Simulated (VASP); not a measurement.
Ni: single-point calculation

- system: Ni (1 atom in the cell)
- method: Kohn-Sham DFT of a periodic cell, PBE, VASP PAW PBE potentials, recommended, spin-polarised (VASP 6.6.1)

The structure derives from an entry of the Crystallography Open Database.

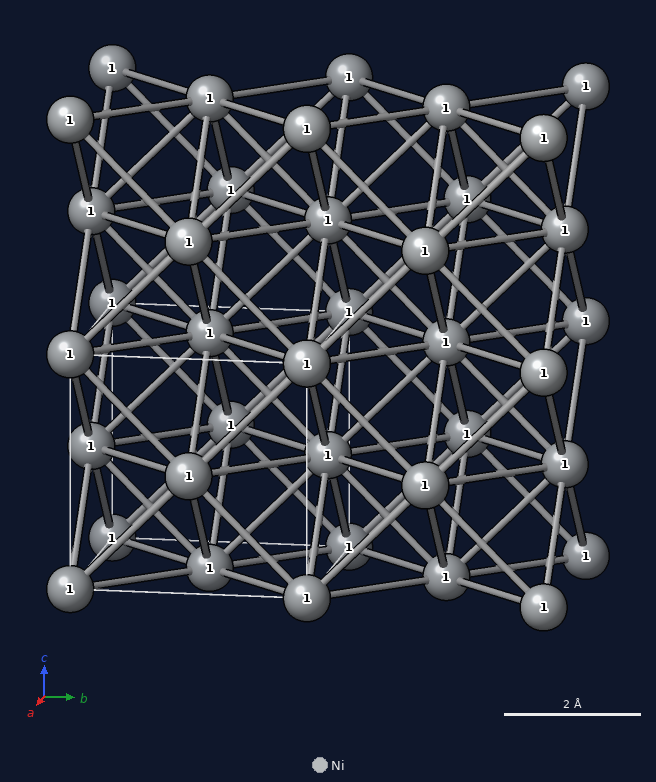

**Figure 1.** The input geometry (ball-and-stick view of the cell 4 times as large as that of the calculation, set on its symmetry axes, repeated 1 × 2 × 2, seen slightly off an axis; atoms are numbered from 1 in the order of the input). Near neighbours in the crystal (not all of them lie inside the picture): Ni has 12 Ni at 2.51 Å.

## INCAR
```
SYSTEM = Ni
ALGO = Normal
EDIFF = 1E-7
ENCUT = 250
GGA = PE
ISIF = 2
ISMEAR = 0
ISPIN = 2
LASPH = .True.
LCHARG = .False.
LMAXMIX = 4
LORBIT = 11
LREAL = .False.
LWAVE = .False.
MAGMOM = 0.8
NELM = 100
PREC = Accurate
SIGMA = 0.1
```

## KPOINTS
```
k-points
0
Gamma
  20 20 20
  0 0 0
```

## POSCAR
```
Ni                                      
1.0
   -0.0000000000      1.7755984236      1.7755984236
    1.7755984236      0.0000000000      1.7755984236
    1.7755984236      1.7755984236      0.0000000000
  Ni            
     1
Direct
     0.0000000000000000    0.0000000000000000    0.0000000000000000
```

Command:
```bash
mpirun -np 1 vasp_std > vasp.out
```

## OSZICAR
```
N       E                     dE             d eps       ncg     rms          rms(c)
DAV:   1     0.100480386114E+02    0.10048E+02   -0.31703E+03  9972   0.765E+02
DAV:   2    -0.634937459900E+01   -0.16397E+02   -0.15674E+02  9337   0.115E+02
DAV:   3    -0.649738337059E+01   -0.14801E+00   -0.14762E+00 10560   0.129E+01
DAV:   4    -0.649807811909E+01   -0.69475E-03   -0.69472E-03 10098   0.813E-01
DAV:   5    -0.649808852600E+01   -0.10407E-04   -0.10406E-04 10325   0.850E-02    0.962E+00
DAV:   6    -0.579374896490E+01    0.70434E+00   -0.17547E+01  9648   0.576E+01    0.553E+00
DAV:   7    -0.545381173379E+01    0.33994E+00   -0.28739E+00  9682   0.216E+01    0.165E+00
DAV:   8    -0.544158023834E+01    0.12231E-01   -0.14530E-02 12223   0.119E+00    0.827E-01
DAV:   9    -0.543932836167E+01    0.22519E-02   -0.17762E-03 12801   0.368E-01    0.232E-01
DAV:  10    -0.543891855296E+01    0.40981E-03   -0.38569E-04 11877   0.146E-01    0.366E-02
DAV:  11    -0.543890223410E+01    0.16319E-04   -0.45155E-05 11475   0.610E-02    0.266E-02
DAV:  12    -0.543890256263E+01   -0.32853E-06   -0.73181E-07  9955   0.831E-03    0.744E-03
DAV:  13    -0.543890240227E+01    0.16036E-06   -0.24792E-07  8966   0.603E-03    0.330E-03
DAV:  14    -0.543890236574E+01    0.36530E-07   -0.24797E-08  4731   0.185E-03
   1 F= -.54389024E+01 E0= -.54342979E+01  d E =-.920889E-02  mag=     0.6289
```

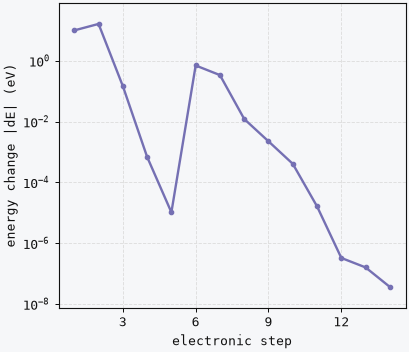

**Figure 2.** Convergence of the self-consistent field: energy change |dE| against the electronic step. It takes 14 electronic steps. The density is held fixed in the first few steps, and dE rises again when its update begins.

## Parts of OUTCAR
```
SYSTEM = Ni
   EDIFF = 1E-7
   ENCUT = 250
   GGA = PE
   ISIF = 2
   ISMEAR = 0
   ISPIN = 2
   LASPH = .True.
   LORBIT = 11
   LREAL = .False.
   NELM = 100
   PREC = Accurate

 ion  position               nearest neighbor table
   1  0.000  0.000  0.000-

  LATTYP: Found a face centered cubic cell.
 ALAT       =     3.5511968472

  Lattice vectors:

 A1 = (   0.0000000000,   1.7755984236,   1.7755984236)
 A2 = (   1.7755984236,   0.0000000000,   1.7755984236)
 A3 = (   1.7755984236,   1.7755984236,   0.0000000000)

Analysis of symmetry for initial positions (statically):
=====================================================================
 Subroutine PRICEL returns:
 Original cell was already a primitive cell.

 Routine SETGRP: Setting up the symmetry group for a
 face centered cubic supercell.

 Subroutine GETGRP returns: Found 48 space group operations
 (whereof 48 operations were pure point group operations)
 out of a pool of 48 trial point group operations.

The static configuration has the point symmetry O_h .

Analysis of symmetry for dynamics (positions and initial velocities):
=====================================================================
 Subroutine PRICEL returns:
 Original cell was already a primitive cell.

 Routine SETGRP: Setting up the symmetry group for a
 face centered cubic supercell.

 Subroutine GETGRP returns: Found 48 space group operations
 (whereof 48 operations were pure point group operations)
 out of a pool of 48 trial point group operations.

The dynamic configuration has the point symmetry O_h .

Analysis of structural, dynamic, and magnetic symmetry:
=====================================================================
 Subroutine PRICEL returns:
 Original cell was already a primitive cell.

 Routine SETGRP: Setting up the symmetry group for a
 face centered cubic supercell.

 Subroutine GETGRP returns: Found 48 space group operations
 (whereof 48 operations were pure point group operations)
 out of a pool of 48 trial point group operations.

The overall configuration has the point symmetry O_h .

 Subroutine INISYM returns: Found 48 space group operations
 (whereof 48 operations are pure point group operations),
 and found     1 'primitive' translations

----------------------------------------------------------------------------------------

                                     Primitive cell

  volume of cell :      11.1960

  direct lattice vectors                    reciprocal lattice vectors
     0.000000000  1.775598424  1.775598424    -0.281595204  0.281595204  0.281595204
     1.775598424  0.000000000  1.775598424     0.281595204 -0.281595204  0.281595204
     1.775598424  1.775598424  0.000000000     0.281595204  0.281595204 -0.281595204

  length of vectors
     2.511075372  2.511075372  2.511075372     0.487737200  0.487737200  0.487737200

  position of ions in fractional coordinates (direct lattice)
     0.000000000  0.000000000  0.000000000

  ion indices of the primitive-cell ions
   primitive index   ion index
                 1           1

----------------------------------------------------------------------------------------

 KPOINTS: k-points

Automatic generation of k-mesh.
 Grid dimensions read from file:
 generate k-points for:   20   20   20

 Generating k-lattice:

  Cartesian coordinates                     Fractional coordinates (reciprocal lattice)
    -0.014079760  0.014079760  0.014079760     0.050000000  0.000000000  0.000000000
     0.014079760 -0.014079760  0.014079760     0.000000000  0.050000000  0.000000000
     0.014079760  0.014079760 -0.014079760     0.000000000  0.000000000  0.050000000

  Length of vectors
     0.024386860  0.024386860  0.024386860

  Shift w.r.t. Gamma in fractional coordinates (k-lattice)
     0.000000000  0.000000000  0.000000000

 Subroutine IBZKPT returns following result:
 ===========================================

 Found    256 irreducible k-points:

 Following reciprocal coordinates:
            Coordinates               Weight
  0.000000  0.000000  0.000000      1.000000
  0.050000  0.000000  0.000000      8.000000
  0.100000  0.000000  0.000000      8.000000
  0.150000  0.000000  0.000000      8.000000
  0.200000  0.000000  0.000000      8.000000
  0.250000  0.000000  0.000000      8.000000
  0.300000  0.000000  0.000000      8.000000
  0.350000  0.000000  0.000000      8.000000
  0.400000  0.000000  0.000000      8.000000
  0.450000  0.000000  0.000000      8.000000
  0.500000  0.000000  0.000000      4.000000
  0.050000  0.050000  0.000000      6.000000
  0.100000  0.050000  0.000000     24.000000
  0.150000  0.050000  0.000000     24.000000
  0.200000  0.050000  0.000000     24.000000
  0.250000  0.050000  0.000000     24.000000
  0.300000  0.050000  0.000000     24.000000
  0.350000  0.050000  0.000000     24.000000
  0.400000  0.050000  0.000000     24.000000
  0.450000  0.050000  0.000000     24.000000
  0.500000  0.050000  0.000000     24.000000
 -0.450000  0.050000  0.000000     24.000000
 -0.400000  0.050000  0.000000     24.000000
 -0.350000  0.050000  0.000000     24.000000
 [... further k-points ...]
   k-points           NKPTS =    256   k-points in BZ     NKDIM =    256   number of bands    NBANDS=      9
   number of dos      NEDOS =    301   number of ions     NIONS =      1
   total plane-waves  NPLWV =   2744
   dimension x,y,z NGX =    14 NGY =   14 NGZ =   14
   dimension x,y,z NGXF=    28 NGYF=   28 NGZF=   28
   ions per type =               1
   NGX,Y,Z   is equivalent  to a cutoff of   9.27,  9.27,  9.27 a.u.
   NGXF,Y,Z  is equivalent  to a cutoff of  18.54, 18.54, 18.54 a.u.
 SYSTEM =  Ni
   PREC   = accura    normal or accurate (medium, high low for compatibility)
   ISTART =      0    job   : 0-new  1-cont  2-samecut
   ICHARG =      2    charge: 1-file 2-atom 10-const
   ISPIN  =      2    spin polarized calculation?
   LNONCOLLINEAR =      F non collinear calculations
   LSORBIT =      F    spin-orbit coupling
   LASPH  =      T    aspherical Exc in radial PAW
   ENCUT  =  250.0 eV  18.37 Ry    4.29 a.u.   3.24  3.24  3.24*2*pi/ulx,y,z
   NELM   =    100;   NELMIN=  2; NELMDL= -5     # of ELM steps
   EDIFF  = 0.1E-06   stopping-criterion for ELM
   LREAL  =      F    real-space projection
   EDIFFG = 0.1E-05   stopping-criterion for IOM
   NSW    =      0    number of steps for IOM
   IBRION =     -1    ionic relax: 0-MD 1-quasi-New 2-CG
   NFREE  =      0    steps in history (QN), initial steepest desc. (CG)
   ISIF   =      2    stress and relaxation
   ISYM   =      2    0-nonsym 1-usesym 2-fastsym
   POTIM  = 0.5000    time-step for ionic-motion
   TEBEG  =    0.0;   TEEND  =   0.0 temperature during run
   PSTRESS=    0.0 pullay stress
   NELECT =      10.0000    total number of electrons
   NUPDOWN=      -1.0000    fix difference up-down
   EMIN   =  10.00;   EMAX   =-10.00  energy-range for DOS
   EFERMI =   0.00;   METHOD = LEGACY
   ISMEAR =     0;   SIGMA  =   0.10  broadening in eV -4-tet -1-fermi 0-gaus
   EFERMI_NEDOS =   21; number of points for ismear=-14 and -15
   IALGO  =     38    algorithm
   IMIX   =      4    mixing-type and parameters
     AMIX     =   0.40;   BMIX     =  1.00
     AMIX_MAG =   1.60;   BMIX_MAG =  1.00
  volume/ion in A,a.u.               =      11.20        75.55
  Fermi-wavevector in a.u.,A,eV,Ry     =   1.576595  2.979332 33.819336  2.485651
  Thomas-Fermi vector in A             =   2.677404
   LORBIT       =     11    0 simple, 1 ext, 2 COOP (PROOUT), +10 PAW based schemes
   GGA     = PE    functional components
   LHFCALC =     F    Hartree Fock is set to
   AEXX    =    0.0000 exact exchange contribution
   IVDW    =     0    specifies the selected vdW correction
   LEPSILON=     F    determine dielectric tensor
   LRPA    =     F    only Hartree local field effects (RPA)
 spin polarized calculation
 Gauss-broadening in eV      SIGMA  =   0.10
  energy-cutoff  :      250.00
  volume of cell :       11.20
 maximum number of plane-waves:       113
 NGX is ok and might be reduce to    14
   NGX =  7   NGY =  7   NGZ =  7

 number of electron      10.0000027 magnetization       0.6289144

 Free energy of the ion-electron system (eV)
  ---------------------------------------------------
  ext. energy  EPLUGINS =         0.00000000
  ---------------------------------------------------
  free energy    TOTEN  =        -5.43890237 eV

  energy without entropy =       -5.42969347  energy(sigma->0) =       -5.43429792

 E-fermi :   8.9388     XC(G=0): -13.0816

 val. band max:        8.9383360871   @ k =   0.3500   0.2500   0.0500
 cond. band min:       8.9393321199   @ k =  -0.2500   0.1000   0.0000
 fundamental gap:      0.0009960327
 Fermi energy:         8.9387552346

 spin component 1

 k-point     1 :       0.0000    0.0000    0.0000
  band No.  band energies     occupation
      1       0.1651      1.00000
      2       6.5689      1.00000
      3       6.5689      1.00000
      4       6.5689      1.00000
      5       7.6970      1.00000
      6       7.6970      1.00000
      7      32.5011      0.00000
      8      36.1079      0.00000
      9      36.1079      0.00000

 k-point     2 :       0.0500    0.0000    0.0000
  band No.  band energies     occupation
      1       0.2610      1.00000
      2       6.5456      1.00000
      3       6.5901      1.00000
      4       6.5902      1.00000
      5       7.6883      1.00000
      6       7.6883      1.00000
      7      32.1898      0.00000
      8      34.7789      0.00000
      9      35.8653      0.00000

 k-point     3 :       0.1000    0.0000    0.0000
  band No.  band energies     occupation
      1       0.5455      1.00000
      2       6.4855      1.00000
      3       6.6511      1.00000
      4       6.6511      1.00000
      5       7.6764      1.00000
      6       7.6764      1.00000
      7      30.6624      0.00000
      8      33.6546      0.00000
      9      35.3652      0.00000

 k-point     4 :       0.1500    0.0000    0.0000
  band No.  band energies     occupation
      1       1.0079      1.00000
      2       6.4041      1.00000
      3       6.7244      1.00000
      4       6.7244      1.00000
      5       7.6629      1.00000
      6       7.6629      1.00000
      7      28.2494      0.00000
      8      33.2904      0.00000
      9      34.8291      0.00000

 k-point     5 :       0.2000    0.0000    0.0000
  band No.  band energies     occupation
      1       1.6255      1.00000
      2       6.3081      1.00000
      3       6.7840      1.00000
      4       6.7840      1.00000
      5       7.6867      1.00000
      6       7.6868      1.00000
      7      25.6559      0.00000
      8      32.9702      0.00000
      9      34.3606      0.00000

 [... the levels of 18 k-points are left out ...]

 k-point    24 :      -0.3500    0.0500    0.0000
  band No.  band energies     occupation
      1       3.9282      1.00000
      2       6.6667      1.00000
      3       6.7180      1.00000
      4       6.8525      1.00000
      5       8.0246      1.00000
      6       8.3598      1.00000
      7      17.8955      0.00000
      8      30.3848      0.00000
      9      32.6617      0.00000

 [... further k-points ...]

 spin component 2

 k-point     1 :       0.0000    0.0000    0.0000
  band No.  band energies     occupation
      1       0.1255      1.00000
      2       7.3271      1.00000
      3       7.3271      1.00000
      4       7.3271      1.00000
      5       8.2810      1.00000
      6       8.2810      1.00000
      7      32.3270      0.00000
      8      36.0897      0.00000
      9      36.0897      0.00000

 k-point     2 :       0.0500    0.0000    0.0000
  band No.  band energies     occupation
      1       0.2215      1.00000
      2       7.3004      1.00000
      3       7.3493      1.00000
      4       7.3493      1.00000
      5       8.2716      1.00000
      6       8.2716      1.00000
      7      32.0497      0.00000
      8      34.7664      0.00000
      9      35.8647      0.00000

 k-point     3 :       0.1000    0.0000    0.0000
  band No.  band energies     occupation
      1       0.5065      1.00000
      2       7.2298      1.00000
      3       7.4108      1.00000
      4       7.4108      1.00000
      5       8.2592      1.00000
      6       8.2593      1.00000
      7      30.6446      0.00000
      8      33.5590      0.00000
      9      35.3927      0.00000

 k-point     4 :       0.1500    0.0000    0.0000
  band No.  band energies     occupation
      1       0.9710      1.00000
      2       7.1300      1.00000
      3       7.4785      1.00000
      4       7.4785      1.00000
      5       8.2532      1.00000
      6       8.2532      1.00000
      7      28.3009      0.00000
      8      33.1624      0.00000
      9      34.8796      0.00000

 k-point     5 :       0.2000    0.0000    0.0000
  band No.  band energies     occupation
      1       1.5954      1.00000
      2       7.0073      1.00000
      3       7.5156      1.00000
      4       7.5156      1.00000
      5       8.3025      1.00000
      6       8.3025      1.00000
      7      25.7493      0.00000
      8      32.8383      0.00000
      9      34.4279      0.00000

 [... the levels of 18 k-points are left out ...]

 k-point    24 :      -0.3500    0.0500    0.0000
  band No.  band energies     occupation
      1       4.1410      1.00000
      2       7.2173      1.00000
      3       7.3137      1.00000
      4       7.3508      1.00000
      5       8.7535      0.99560
      6       9.0505      0.05708
      7      18.1285      0.00000
      8      30.3519      0.00000
      9      32.6469      0.00000

 [... further k-points ...]

------------------------ aborting loop because EDIFF is reached ----------------------------------------

  FORCE on cell =-STRESS in cart. coord.  units (eV):
  Direction    XX          YY          ZZ          XY          YZ          ZX
  --------------------------------------------------------------------------------------
  -------------------------------------------------------------------------------------
  Total       -1.3111194     -1.3111194     -1.3111194     -0.0000000     -0.0000000      0.0000000
  in kB     -187.6240875   -187.6240875   -187.6240875     -0.0000000     -0.0000000      0.0000000
  external PRESSURE =    -187.6240875 kB  Pullay stress =       0.0000000 kB

 VOLUME and BASIS-vectors are now :
 -----------------------------------------------------------------------------
  energy-cutoff  :      250.00
  volume of cell :       11.20
      direct lattice vectors                 reciprocal lattice vectors
     0.000000000  1.775598424  1.775598424    -0.281595204  0.281595204  0.281595204
     1.775598424  0.000000000  1.775598424     0.281595204 -0.281595204  0.281595204
     1.775598424  1.775598424  0.000000000     0.281595204  0.281595204 -0.281595204

 POSITION                                       TOTAL-FORCE (eV/Angst)
 -----------------------------------------------------------------------------------
      0.00000      0.00000      0.00000         0.000000      0.000000      0.000000
 -----------------------------------------------------------------------------------
    total drift:                               -0.000000     -0.000000     -0.000000

  FREE ENERGIE OF THE ION-ELECTRON SYSTEM (eV)
  ---------------------------------------------------
  free  energy   TOTEN  =        -5.4389023657 eV

  energy  without entropy=       -5.4296934712  energy(sigma->0) =       -5.43429792

 total charge

# of ion       s       p       d       tot
------------------------------------------
    1        0.484   0.468   8.326   9.278

 magnetization (x)

# of ion       s       p       d       tot
------------------------------------------
    1       -0.007  -0.025   0.677   0.646
```

## CONTCAR
```
Ni
   1.00000000000000
     0.0000000000000000    1.7755984236000000    1.7755984236000000
     1.7755984236000000    0.0000000000000000    1.7755984236000000
     1.7755984236000000    1.7755984236000000    0.0000000000000000
  Ni
     1
Direct
     0.0000000000000000    0.0000000000000000    0.0000000000000000

  0.00000000E+00  0.00000000E+00  0.00000000E+00
```

## Summary

| quantity | value |
| --- | --- |
| outcome | converged |
| space group (tolerance 0.01 Å) | Fm-3m (225) |
| electrons treated | 10 |
| free energy | −5.4389 eV |
| Fermi energy | 8.939 eV |
| gap on the k-point mesh | none (metallic) |
| net moment of the cell | 0.63 μB |
| pressure | −18.76 GPa |
| largest force (length of the vector) | under 0.001 eV/Å |
| hardware | 1 thread of AMD EPYC (Zen 4), 64 GiB of memory available, shared host |
| wall time | 16 s |
| peak memory | 0.1 GiB |

## Notes

The cell is under a tension of 18.8 GPa at this level, so it is not at its volume of zero pressure.

Refining the calculation:

A setting needs another look in the VASP run above. ENCUT = 250 eV lies below the default cutoff (ENMAX) of the Ni potential. An incomplete basis shows most in the stress, where it acts as a false pressure (Pulay stress), and so also in a relaxed cell. The usual choice for stresses is about 1.3 times the largest ENMAX.

The run was repeated with this line in the INCAR, and nothing else changed:

```
ENCUT = 360
```

|  | first run | second run |
| --- | --- | --- |
| pressure (GPa) | -18.76 | -5.68 |
| size of the cell's net moment (μB) | 0.63 | 0.63 |

With the change the pressure rises by 13.08 GPa. As far as this setting goes, the second run's values are the better ones. The other settings and the input cell are as before, and weren't tested. The first pressure is no guide to how far the cell lies from equilibrium.

Both runs used VASP 6.6.1, the later one in a build with local bug fixes that don't change this comparison. The second took 10 s on one core of an Intel Xeon 6975P-C, on a shared host.
